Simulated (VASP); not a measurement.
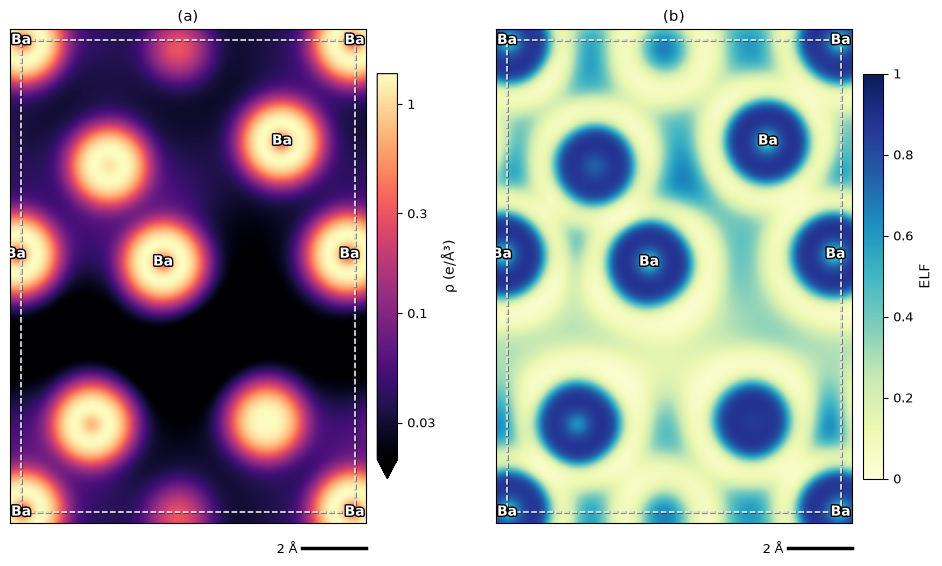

The picture shows: Ba. (a) valence charge density (pseudo); (b) electron localisation function on the (011̄) plane of the conventional cell.

Space group P1; a generated structure, not necessarily the stable one; not relaxed (largest force 1.3 eV/Å).

Level of theory: VASP Kohn-Sham DFT of a periodic cell, PBE with D3(BJ), VASP PAW PBE potentials, recommended in VASP.

The density is the valence pseudo-density of a PAW calculation; it isn't the true density close to the nuclei.

Q: What does the map show?

A: The plane passes through Ba nuclei.
Atoms just off the plane (Ba, 0.3 Å away) can leave unmarked features too.
Ba–Ba (3.92 Å): ρ is about 0.06 e/Å³ halfway; the ELF is about 0.05 at the midpoint (no localised pair shows between them).
Between the atoms the lowest density in this plane is 0.01 e/Å³.
The features right at Ba lie inside the PAW spheres, where the map follows smoothed inner orbitals and isn't to be read closely.

Timing: the PBE+D3(BJ) single point behind this (16 atoms in its input) took 4.7 min (wall time) on one MPI rank of Intel Xeon 6975P-C (Granite Rapids). The command was `mpirun -np 1 vasp_gam > vasp.out`. The host was shared with other jobs, which can slow a run.

Checking the settings:

The output of the VASP run above holds a warning:

```
Your highest band is occupied at some k-points! Unless you are
performing a calculation for an insulator or semiconductor, without
unoccupied bands, you have included TOO FEW BANDS!! Please increase
the parameter NBANDS in file INCAR to ensure that the highest band
is unoccupied at all k-points. It is always recommended to include
a few unoccupied bands to accelerate the convergence of
molecular-dynamics runs (even for insulators or semiconductors),
since the presence of unoccupied bands improves wavefunction
prediction and helps to suppress 'band-crossings'.
```

With 94 bands the highest one wasn't always empty. A run without an empty band can't tell whether further states should be occupied, and if they should, its results are off.

So the calculation was run again with this line in the INCAR, and nothing else changed:

```
NBANDS = 132
```

The warning no longer appears.

|  | first run | second run |
| --- | --- | --- |
| energy per atom, σ → 0 (eV) | -1.9135 | -1.8866 |
| largest force on an atom (eV/Å) | 1.270 | 1.294 |

With the change the energy per atom rises by 0.0269 eV. As far as this setting goes, the second run's values are the better ones. The other settings and the input cell are as before, and weren't tested.

Both runs used VASP 6.6.1, the later one in a build with local bug fixes that don't change this comparison. The second took 7.6 min on one core of an Intel Xeon Platinum 8375C, on a shared host.
